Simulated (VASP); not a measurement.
# Geometry relaxation of AlGaP2 (part 4 of 4)

Continued. System: AlGaP2 (interface cell, 16 atoms in the cell). Method: Kohn-Sham DFT of a periodic cell, LDA, VASP PAW LDA potentials, recommended, no spin polarisation (VASP 6.6.1); cutoff 220 eV, 3×2×1 k-mesh, Gaussian smearing of 0.05 eV. 

Geometry of the input (Å; fractional positions):
```
3.8624  0.0000  -0.0000
0.0000  5.4623  0.0000
-0.0000  0.0000  15.4498
Al 0.0000  0.0000  0.0000
Al 0.5000  0.5000  0.1255
Al -0.0000  0.0000  0.2511
Al 0.5000  0.5000  0.3766
P  -0.0000  0.2500  0.1255
P  0.5000  0.7500  -0.0000
P  -0.0000  0.2500  0.3766
P  0.5000  0.7500  0.2511
P  -0.0000  0.2500  0.6266
P  0.5000  0.7500  0.5021
P  -0.0000  0.2500  0.8755
P  0.5000  0.7500  0.7511
Ga -0.0000  0.0000  0.5021
Ga 0.5000  0.5000  0.6266
Ga -0.0000  0.0000  0.7511
Ga 0.5000  0.5000  0.8755
```

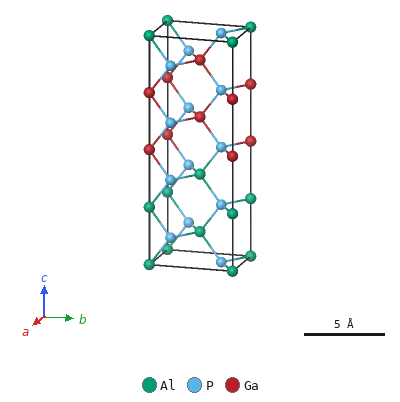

The geometry at step 3, counting from 0 (ball-and-stick view of the cell of the calculation, seen slightly off an axis).

## Parts of OUTCAR, continued
```
 k-point     2 :       0.3333    0.0000    0.0000
  band No.  band energies     occupation
      1      -9.9675      2.00000
      2      -9.9648      2.00000
      3      -9.9269      2.00000
      4      -9.9123      2.00000
      5      -9.8756      2.00000
      6      -9.8620      2.00000
      7      -9.8317      2.00000
      8      -9.8263      2.00000
      9      -9.8076      2.00000
     10      -9.8062      2.00000
     11      -9.8002      2.00000
     12      -9.7967      2.00000
     13      -9.7914      2.00000
     14      -9.7888      2.00000
     15      -9.7774      2.00000
     16      -9.7768      2.00000
     17      -9.7619      2.00000
     18      -9.7502      2.00000
     19      -9.7420      2.00000
     20      -9.7348      2.00000
     21      -6.5962      2.00000
     22      -6.0335      2.00000
     23      -5.9627      2.00000
     24      -4.8598      2.00000
     25      -4.8460      2.00000
     26      -4.8266      2.00000
     27      -4.5548      2.00000
     28      -4.5356      2.00000
     29      -1.5472      2.00000
     30      -1.4423      2.00000
     31      -0.9297      2.00000
     32      -0.4660      2.00000
     33      -0.4399      2.00000
     34       0.7733      2.00000
     35       0.7849      2.00000
     36       0.9106      2.00000
     37       1.2364      2.00000
     38       1.2412      2.00000
     39       1.3408      2.00000
     40       1.8136      2.00000
     41       1.8206      2.00000
     42       2.0802      2.00000
     43       2.0881      2.00000
     44       2.3087      2.00000
     45       2.3161      2.00000
     46       2.7578      2.00000
     47       2.8384      2.00000
     48       2.8461      2.00000
     49       3.0697      2.00000
     50       3.0748      2.00000
     51       3.4222      2.00000
     52       4.7134      2.00000
     53       6.8335      0.00000
     54       6.8507      0.00000
     55       7.0302      0.00000
     56       7.1117      0.00000
     57       7.4829      0.00000
     58       7.5865      0.00000
     59       7.7698      0.00000
     60       8.3260      0.00000
     61       8.3863      0.00000
     62       8.9402      0.00000
     63       8.9429      0.00000
     64       9.1498      0.00000

 k-point     3 :       0.0000    0.5000    0.0000
  band No.  band energies     occupation
      1      -9.9459      2.00000
      2      -9.9421      2.00000
      3      -9.9272      2.00000
      4      -9.9206      2.00000
      5      -9.8737      2.00000
      6      -9.8687      2.00000
      7      -9.8420      2.00000
      8      -9.8400      2.00000
      9      -9.8389      2.00000
     10      -9.8323      2.00000
     11      -9.8177      2.00000
     12      -9.8150      2.00000
     13      -9.7815      2.00000
     14      -9.7758      2.00000
     15      -9.7689      2.00000
     16      -9.7629      2.00000
     17      -9.7515      2.00000
     18      -9.7495      2.00000
     19      -9.7439      2.00000
     20      -9.7414      2.00000
     21      -6.4814      2.00000
     22      -6.4769      2.00000
     23      -5.9782      2.00000
     24      -5.9771      2.00000
     25      -5.8814      2.00000
     26      -5.8785      2.00000
     27      -5.2681      2.00000
     28      -5.2660      2.00000
     29      -1.4660      2.00000
     30      -1.4655      2.00000
     31       0.0718      2.00000
     32       0.0723      2.00000
     33       0.1538      2.00000
     34       0.1543      2.00000
     35       1.4717      2.00000
     36       1.4725      2.00000
     37       3.1311      2.00000
     38       3.1362      2.00000
     39       3.2349      2.00000
     40       3.2368      2.00000
     41       3.2480      2.00000
     42       3.2485      2.00000
     43       3.4345      2.00000
     44       3.4360      2.00000
     45       3.4602      2.00000
     46       3.4626      2.00000
     47       3.6485      2.00000
     48       3.6494      2.00000
     49       3.7809      2.00000
     50       3.7813      2.00000
     51       3.8363      2.00000
     52       3.8398      2.00000
     53       6.8069      0.00000
     54       6.8081      0.00000
     55       7.2489      0.00000
     56       7.2509      0.00000
     57       7.8206      0.00000
     58       7.8215      0.00000
     59       7.8997      0.00000
     60       7.9017      0.00000
     61       8.7306      0.00000
     62       8.7334      0.00000
     63       9.3238      0.00000
     64       9.3273      0.00000

 k-point     4 :       0.3333    0.5000    0.0000
  band No.  band energies     occupation
      1      -9.9472      2.00000
      2      -9.9445      2.00000
      3      -9.9152      2.00000
      4      -9.9100      2.00000
      5      -9.8706      2.00000
      6      -9.8649      2.00000
      7      -9.8398      2.00000
      8      -9.8367      2.00000
      9      -9.8286      2.00000
     10      -9.8269      2.00000
     11      -9.8082      2.00000
     12      -9.8075      2.00000
     13      -9.7808      2.00000
     14      -9.7753      2.00000
     15      -9.7693      2.00000
     16      -9.7631      2.00000
     17      -9.7500      2.00000
     18      -9.7481      2.00000
     19      -9.7429      2.00000
     20      -9.7404      2.00000
     21      -5.8127      2.00000
     22      -5.8085      2.00000
     23      -5.3434      2.00000
     24      -5.3429      2.00000
     25      -5.3048      2.00000
     26      -5.3020      2.00000
     27      -4.6972      2.00000
     28      -4.6956      2.00000
     29      -1.2454      2.00000
     30      -1.2436      2.00000
     31      -1.0410      2.00000
     32      -1.0364      2.00000
     33      -0.3766      2.00000
     34      -0.3713      2.00000
     35      -0.3374      2.00000
     36      -0.3354      2.00000
     37       1.2801      2.00000
     38       1.2836      2.00000
     39       1.6143      2.00000
     40       1.6144      2.00000
     41       1.6356      2.00000
     42       1.6380      2.00000
     43       2.4536      2.00000
     44       2.4543      2.00000
     45       3.4860      2.00000
     46       3.4868      2.00000
     47       3.5325      2.00000
     48       3.5334      2.00000
     49       3.5882      2.00000
     50       3.5895      2.00000
     51       4.0337      2.00000
     52       4.0340      2.00000
     53       7.7287      0.00000
     54       7.7317      0.00000
     55       8.1133      0.00000
     56       8.1146      0.00000
     57       8.2270      0.00000
     58       8.2307      0.00000
     59       8.7296      0.00000
     60       8.7322      0.00000
     61       9.3045      0.00000
     62       9.3049      0.00000
     63       9.3795      0.00000
     64       9.3811      0.00000

------------------------ aborting loop because EDIFF is reached ----------------------------------------

  FORCE on cell =-STRESS in cart. coord.  units (eV):
  Direction    XX          YY          ZZ          XY          YZ          ZX
  --------------------------------------------------------------------------------------
  -------------------------------------------------------------------------------------
  Total      -12.9520608    -15.2905350      0.2999638      0.0000000      0.0011607      0.0000000
  in kB      -66.3538140    -78.3338904      1.5367239      0.0000000      0.0059461      0.0000000
  external PRESSURE =     -47.7169935 kB  Pullay stress =       0.0000000 kB

 VOLUME and BASIS-vectors are now :
 -----------------------------------------------------------------------------
  energy-cutoff  :      220.00
  volume of cell :      312.74
      direct lattice vectors                 reciprocal lattice vectors
     3.862426684  0.000000000  0.000000000     0.258904591  0.000000000  0.000000000
     0.000000000  5.462296200  0.000000000     0.000000000  0.183073192  0.000000000
     0.000000000  0.000000000 14.823408292     0.000000000  0.000000000  0.067460869

 POSITION                                       TOTAL-FORCE (eV/Angst)
 -----------------------------------------------------------------------------------
      0.00000      5.44420      0.00154         0.000000      0.001036     -0.001485
      1.93121      2.71482      1.86107         0.000000     -0.002440      0.007041
      0.00000      5.44655      3.72386         0.000000     -0.003203      0.010334
      1.93121      2.71442      5.58640         0.000000     -0.004083      0.010267
      0.00000      1.38233      1.86237         0.000000      0.003090      0.006978
      1.93121      4.11195      0.00047         0.000000     -0.001891     -0.008050
      0.00000      1.37914      5.58797         0.000000      0.004803      0.014666
      1.93121      4.11312      3.72229         0.000000      0.002249      0.012809
      0.00000      1.38270      9.28652         0.000000      0.004331     -0.006217
      1.93121      4.11611      7.44299         0.000000      0.008479      0.004363
      0.00000      1.38664     12.97342         0.000000      0.001139     -0.012002
      1.93121      4.11417     11.13345         0.000000      0.005043     -0.013515
      0.00000      5.44569      7.44318         0.000000     -0.010274      0.004158
      1.93121      2.71374      9.28840         0.000000     -0.002325     -0.008018
      0.00000      5.44430     11.13125         0.000000     -0.001542     -0.008727
      1.93121      2.71309     12.97350         0.000000     -0.004412     -0.012602
 -----------------------------------------------------------------------------------
    total drift:                               -0.000000     -0.001579     -0.003668

  FREE ENERGIE OF THE ION-ELECTRON SYSTEM (eV)
  ---------------------------------------------------
  free  energy   TOTEN  =       -86.1752616379 eV

  energy  without entropy=      -86.1752616379  energy(sigma->0) =      -86.17526164

 reached required accuracy - stopping structural energy minimisation
```

## CONTCAR
```
AlGaP2
   1.00000000000000
     3.8624266838999999    0.0000000000000000    0.0000000000000000
     0.0000000000000000    5.4622961999999999    0.0000000000000000
     0.0000000000000000    0.0000000000000000   14.8234082920468548
  Al              P               Ga
     4     8     4
Direct
     0.0000000000000000    0.9966868041166786    0.0001036236236639
     0.5000000000000000    0.4970103750909466    0.1255496448785396
     0.0000000000000000    0.9971165976210222    0.2512147580194085
     0.5000000000000000    0.4969375381671434    0.3768635376225318
     0.0000000000000000    0.2530669901221003    0.1256373373806804
     0.5000000000000000    0.7527881801193427    0.0000314065182277
     0.0000000000000000    0.2524836001540232    0.3769693735383290
     0.5000000000000000    0.7530023797341920    0.2511086643691260
     0.0000000000000000    0.2531361921680984    0.6264769643542849
     0.5000000000000000    0.7535497438661909    0.5021108834919901
     0.0000000000000000    0.2538564385575798    0.8751980018559737
     0.5000000000000000    0.7531935689430870    0.7510724017261281
     0.0000000000000000    0.9969591219916003    0.5021237059038061
     0.5000000000000000    0.4968131656595534    0.6266036929273261
     0.0000000000000000    0.9967059603789371    0.7509240769828961
     0.5000000000000000    0.4966933433095042    0.8752036484071022

  0.00000000E+00  0.00000000E+00  0.00000000E+00
  0.00000000E+00  0.00000000E+00  0.00000000E+00
  0.00000000E+00  0.00000000E+00  0.00000000E+00
  0.00000000E+00  0.00000000E+00  0.00000000E+00
  0.00000000E+00  0.00000000E+00  0.00000000E+00
  0.00000000E+00  0.00000000E+00  0.00000000E+00
  0.00000000E+00  0.00000000E+00  0.00000000E+00
  0.00000000E+00  0.00000000E+00  0.00000000E+00
  0.00000000E+00  0.00000000E+00  0.00000000E+00
  0.00000000E+00  0.00000000E+00  0.00000000E+00
  0.00000000E+00  0.00000000E+00  0.00000000E+00
  0.00000000E+00  0.00000000E+00  0.00000000E+00
  0.00000000E+00  0.00000000E+00  0.00000000E+00
  0.00000000E+00  0.00000000E+00  0.00000000E+00
  0.00000000E+00  0.00000000E+00  0.00000000E+00
  0.00000000E+00  0.00000000E+00  0.00000000E+00
```

## Trajectory as extended XYZ (Å, eV, eV/Å), 6 frames, from step=0 to step=5
```
16
Lattice="3.8624 0.0000 0.0000 0.0000 5.4623 0.0000 0.0000 0.0000 15.4498" Properties=species:S:1:pos:R:3:forces:R:3 step=0 energy=-85.78017
Al    0.0000    0.0000    0.0000    0.0000  -0.0206   0.0327
Al    1.9312    2.7311    1.9395    0.0000   0.0240  -0.0046
Al    0.0000    0.0000    3.8790    0.0000   0.0263   0.0105
Al    1.9312    2.7311    5.8186    0.0000   0.0158   0.0420
P     0.0000    1.3656    1.9395    0.0000  -0.0258   0.0139
P     1.9312    4.0967    0.0000    0.0000  -0.0133   0.0133
P     0.0000    1.3656    5.8186    0.0000  -0.0495   0.0671
P     1.9312    4.0967    3.8790    0.0000  -0.0215  -0.0087
P     0.0000    1.3656    9.6810    0.0000   0.0157  -0.0237
P     1.9312    4.0967    7.7581    0.0000   0.0149  -0.0099
P     0.0000    1.3656   13.5269    0.0000   0.0555  -0.0821
P     1.9312    4.0967   11.6039    0.0000   0.0090   0.0140
Ga    0.0000    0.0000    7.7581    0.0000   0.0131  -0.0102
Ga    1.9312    2.7311    9.6810    0.0000  -0.0118   0.0071
Ga    0.0000    0.0000   11.6039    0.0000  -0.0148  -0.0078
Ga    1.9312    2.7311   13.5269    0.0000  -0.0171  -0.0535
16
Lattice="3.8624 0.0000 0.0000 0.0000 5.4623 0.0000 0.0000 0.0000 14.5377" Properties=species:S:1:pos:R:3:forces:R:3 step=1 energy=-85.95732
Al    0.0000    5.4613    0.0015    0.0000  -0.6127   0.0153
Al    1.9312    2.7323    1.8248    0.0000  -0.6145   0.0066
Al    0.0000    0.0013    3.6505    0.0000  -0.6060   0.0199
Al    1.9312    2.7319    5.4770    0.0000  -0.6076   0.0119
P     0.0000    1.3643    1.8256    0.0000   0.6250   0.0050
P     1.9312    4.0961    0.0006    0.0000   0.5814  -0.0055
P     0.0000    1.3632    5.4781    0.0000   0.5693   0.0405
P     1.9312    4.0957    3.6496    0.0000   0.6152   0.0164
P     0.0000    1.3663    9.1084    0.0000   0.5631  -0.0048
P     1.9312    4.0974    7.2996    0.0000   0.6147   0.0003
P     0.0000    1.3683   12.7245    0.0000   0.6237  -0.0207
P     1.9312    4.0972   10.9195    0.0000   0.5743  -0.0132
Ga    0.0000    0.0006    7.2996    0.0000  -0.5756  -0.0165
Ga    1.9312    2.7306    9.1098    0.0000  -0.5766  -0.0062
Ga    0.0000    5.4616   10.9185    0.0000  -0.5855  -0.0272
Ga    1.9312    2.7303   12.7258    0.0000  -0.5881  -0.0219
16
Lattice="3.8624 0.0000 0.0000 0.0000 5.4623 0.0000 0.0000 0.0000 14.9098" Properties=species:S:1:pos:R:3:forces:R:3 step=2 energy=-86.13207
Al    0.0000    5.4617    0.0009    0.0000  -0.3322   0.0258
Al    1.9312    2.7318    1.8716    0.0000  -0.3108   0.0014
Al    0.0000    0.0008    3.7437    0.0000  -0.3060   0.0158
Al    1.9312    2.7316    5.6163    0.0000  -0.3115   0.0275
P     0.0000    1.3648    1.8721    0.0000   0.3153   0.0098
P     1.9312    4.0963    0.0004    0.0000   0.2961   0.0019
P     0.0000    1.3642    5.6170    0.0000   0.2724   0.0585
P     1.9312    4.0961    3.7432    0.0000   0.3126   0.0048
P     0.0000    1.3660    9.3420    0.0000   0.2989  -0.0134
P     1.9312    4.0971    7.4867    0.0000   0.3269  -0.0018
P     0.0000    1.3672   13.0519    0.0000   0.3512  -0.0538
P     1.9312    4.0970   11.1987    0.0000   0.3012   0.0008
Ga    0.0000    0.0004    7.4867    0.0000  -0.2896  -0.0157
Ga    1.9312    2.7308    9.3428    0.0000  -0.3038  -0.0008
Ga    0.0000    5.4619   11.1982    0.0000  -0.3091  -0.0204
Ga    1.9312    2.7307   13.0527    0.0000  -0.3115  -0.0404
16
Lattice="3.8624 0.0000 0.0000 0.0000 5.4623 0.0000 0.0000 0.0000 14.8579" Properties=species:S:1:pos:R:3:forces:R:3 step=3 energy=-86.17338
Al    0.0000    5.4469    0.0021    0.0000  -0.0410  -0.0107
Al    1.9312    2.7181    1.8652    0.0000  -0.0520   0.0045
Al    0.0000    5.4496    3.7314    0.0000  -0.0469   0.0183
Al    1.9312    2.7178    5.5981    0.0000  -0.0537   0.0215
P     0.0000    1.3787    1.8661    0.0000   0.0567   0.0109
P     1.9312    4.1094    0.0005    0.0000   0.0384  -0.0003
P     0.0000    1.3761    5.6002    0.0000   0.0482   0.0115
P     1.9312    4.1099    3.7304    0.0000   0.0503   0.0096
P     0.0000    1.3793    9.3089    0.0000   0.0532  -0.0120
P     1.9312    4.1117    7.4605    0.0000   0.0710  -0.0032
P     0.0000    1.3829   13.0039    0.0000   0.0584  -0.0026
P     1.9312    4.1103   11.1599    0.0000   0.0607  -0.0084
Ga    0.0000    5.4499    7.4599    0.0000  -0.0675   0.0112
Ga    1.9312    2.7173    9.3103    0.0000  -0.0563  -0.0051
Ga    0.0000    5.4481   11.1583    0.0000  -0.0606  -0.0187
Ga    1.9312    2.7168   13.0054    0.0000  -0.0588  -0.0265
16
Lattice="3.8624 0.0000 0.0000 0.0000 5.4623 0.0000 0.0000 0.0000 14.8453" Properties=species:S:1:pos:R:3:forces:R:3 step=4 energy=-86.17502
Al    0.0000    5.4433    0.0024    0.0000   0.0305  -0.0190
Al    1.9312    2.7148    1.8636    0.0000   0.0118   0.0051
Al    0.0000    5.4463    3.7285    0.0000   0.0169   0.0189
Al    1.9312    2.7145    5.5937    0.0000   0.0098   0.0203
P     0.0000    1.3821    1.8646    0.0000  -0.0069   0.0112
P     1.9312    4.1126    0.0005    0.0000  -0.0249  -0.0007
P     0.0000    1.3790    5.5961    0.0000  -0.0069   0.0004
P     1.9312    4.1133    3.7273    0.0000  -0.0142   0.0106
P     0.0000    1.3825    9.3008    0.0000  -0.0073  -0.0117
P     1.9312    4.1152    7.4542    0.0000   0.0078  -0.0037
P     0.0000    1.3867   12.9922    0.0000  -0.0137   0.0093
P     1.9312    4.1136   11.1504    0.0000   0.0013  -0.0105
Ga    0.0000    5.4468    7.4534    0.0000  -0.0127   0.0174
Ga    1.9312    2.7140    9.3024    0.0000   0.0046  -0.0061
Ga    0.0000    5.4448   11.1486    0.0000   0.0005  -0.0183
Ga    1.9312    2.7134   12.9938    0.0000   0.0034  -0.0234
16
Lattice="3.8624 0.0000 0.0000 0.0000 5.4623 0.0000 0.0000 0.0000 14.8234" Properties=species:S:1:pos:R:3:forces:R:3 step=5 energy=-86.17526
Al    0.0000    5.4442    0.0015    0.0000   0.0010  -0.0015
Al    1.9312    2.7148    1.8611    0.0000  -0.0024   0.0070
Al    0.0000    5.4465    3.7239    0.0000  -0.0032   0.0103
Al    1.9312    2.7144    5.5864    0.0000  -0.0041   0.0103
P     0.0000    1.3823    1.8624    0.0000   0.0031   0.0070
P     1.9312    4.1120    0.0005    0.0000  -0.0019  -0.0081
P     0.0000    1.3791    5.5880    0.0000   0.0048   0.0147
P     1.9312    4.1131    3.7223    0.0000   0.0022   0.0128
P     0.0000    1.3827    9.2865    0.0000   0.0043  -0.0062
P     1.9312    4.1161    7.4430    0.0000   0.0085   0.0044
P     0.0000    1.3866   12.9734    0.0000   0.0011  -0.0120
P     1.9312    4.1142   11.1335    0.0000   0.0050  -0.0135
Ga    0.0000    5.4457    7.4432    0.0000  -0.0103   0.0042
Ga    1.9312    2.7137    9.2884    0.0000  -0.0023  -0.0080
Ga    0.0000    5.4443   11.1313    0.0000  -0.0015  -0.0087
Ga    1.9312    2.7131   12.9735    0.0000  -0.0044  -0.0126
```

## Results in brief

```csv
quantity,value
outcome,converged
electrons treated,104
free energy,−86.1753 eV
gap on the k-point mesh,1.03 eV
final volume,312.74 Å³
largest force (length of the vector) at the end,0.015 eV/Å
hardware,"8 threads of Intel Xeon (Granite Rapids), 128 GiB of memory available, shared host"
wall time,15 s (CPU time 91 s)
peak memory,0.16 GiB
```

A second look at the settings:

There is a fault in the input of the VASP run above. ENCUT = 220 eV lies below the default cutoff (ENMAX) of the Ga_d potential. An incomplete basis shows most in the stress, where it acts as a false pressure (Pulay stress), and so also in a relaxed cell. The usual choice for stresses is about 1.3 times the largest ENMAX.

So the calculation was run again with this line in the INCAR, all else as before:

```
ENCUT = 380
```

|  | first run | second run |
| --- | --- | --- |
| relaxed volume per atom (Å³) | 19.55 | 20.14 |
| relaxed length of the third cell vector (Å) | 14.823 | 15.271 |
| gap on the k mesh (eV) | 1.03 | 1.30 |

With the change the relaxed volume per atom grows by 0.59 Å³ (3.0 %) and the gap rises by 0.27 eV. As far as this setting goes, the second run's values are the better ones. The other settings and the input cell are as before, and weren't tested. Both runs hold part of the cell fixed (LATTICE_CONSTRAINTS).

Both runs used VASP 6.6.1, the later one in a build with local bug fixes that don't change this comparison. The second took 223 s on one core of an Intel Xeon Platinum 8259CL, on a shared host.

Command line:

```sh
cat potpaw_LDA.64/Al/POTCAR potpaw_LDA.64/P/POTCAR potpaw_LDA.64/Ga_d/POTCAR > POTCAR
mpirun -np 8 vasp_std > vasp.out
```
